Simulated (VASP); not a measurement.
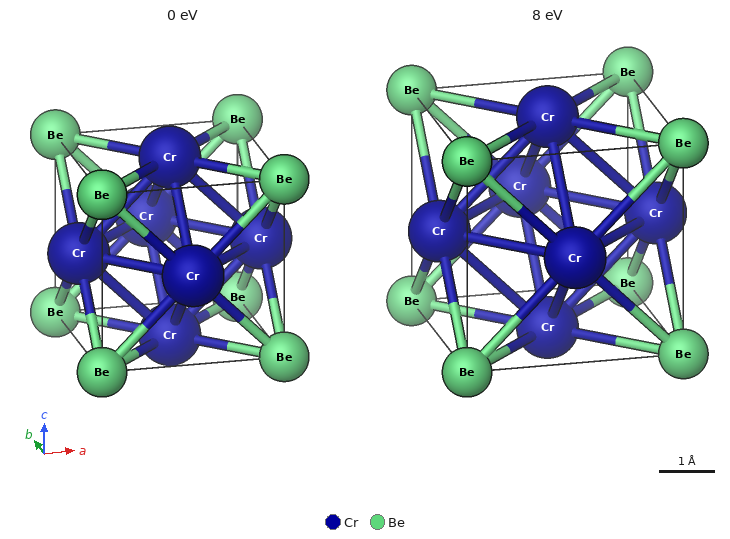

A crystal of BeCr3 (set up in Pm-3m), relaxed (cell and atoms) with several values of the Hubbard U on Cr d. The picture shows the first and the last member. A ball-and-stick model of the cell of the calculation, seen slightly off an axis.

Computed with VASP 6.6.1: PBEsol, VASP PAW PBE potentials, recommended. Settings: plane-wave cutoff 600 eV; k-point mesh 6 × 6 × 6; occupations fermi-dirac; smearing width 0.05 eV; collinear spin.

| Hubbard U (eV) | volume (Å³/atom) | a (Å) |
| --- | --- | --- |
| 0 | 10.418 | 3.467 |
| 2 | 10.540 | 3.480 |
| 3 | 15.480 | 3.956 |
| 4 | 16.717 | 4.059 |
| 5 | 16.950 | 4.078 |
| 6 | ? | ? |
| 8 | 17.440 | 4.117 |

Q: Fill in the missing row.

A: A parabola through three neighbouring rows (4, 5, 8) gives, with Lagrange weights, (−0.5000)(16.717) + (1.3333)(16.950) + (0.1667)(17.440) = 17.148 Å³/atom. The calculation gives 17.185 Å³/atom (a = 4.096 Å). The estimate is 0.037 Å³/atom too low. From the first member to the last: Cr–Cr 2.451 → 2.911 Å, Be–Cr 2.451 → 2.911 Å.

The whole series:

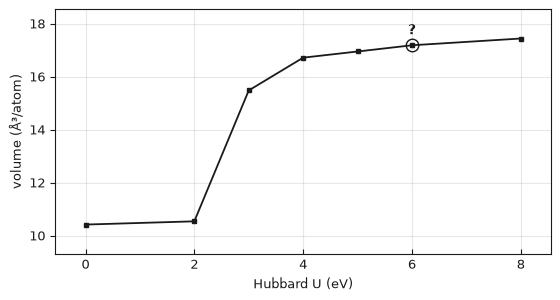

Wall times with 4 atoms in the input: PBEsol cell relaxation, 52 s; PBEsol+U cell relaxation (6 runs), 54 s to 11 min each. They ran on one MPI rank of Intel Xeon 6975P-C (Granite Rapids). Launch command: `mpirun -np 1 vasp_std > vasp.out`. This isn't a like-for-like benchmark. The hosts were shared with other jobs, which can slow a run.

Checking the settings:

There is a warning in the output of some of the VASP runs behind these results:

```
Your highest band is occupied at some k-points! Unless you are
performing a calculation for an insulator or semiconductor, without
unoccupied bands, you have included TOO FEW BANDS!! Please increase
the parameter NBANDS in file INCAR to ensure that the highest band
is unoccupied at all k-points. It is always recommended to include
a few unoccupied bands to accelerate the convergence of
molecular-dynamics runs (even for insulators or semiconductors),
since the presence of unoccupied bands improves wavefunction
prediction and helps to suppress 'band-crossings'.
```

With so few bands the highest one wasn't always empty. A run without an empty band can't tell whether further states should be occupied, and if they should, its results are off.

The runs in the next table were repeated with the change shown and all else as before. The warning no longer appears. No other runs are compared here.

| run | change | quantity | first run | second run |
| --- | --- | --- | --- | --- |
| BeCr3, PBEsol+U, 6×6×6 mesh, LDAUU 8 0 | NBANDS default → 40 | relaxed volume per atom (Å³) | 17.44 | 17.45 |
| BeCr3, PBEsol+U, 6×6×6 mesh, LDAUU 6 0 | NBANDS default → 40 | relaxed volume per atom (Å³) | 17.18 | 17.18 |

The values in the table hardly move, which could only be known by checking.

All runs used VASP 6.6.1, the later ones in a build with local bug fixes. The second runs took 190 s each on one core of an Intel Xeon, on a shared host.
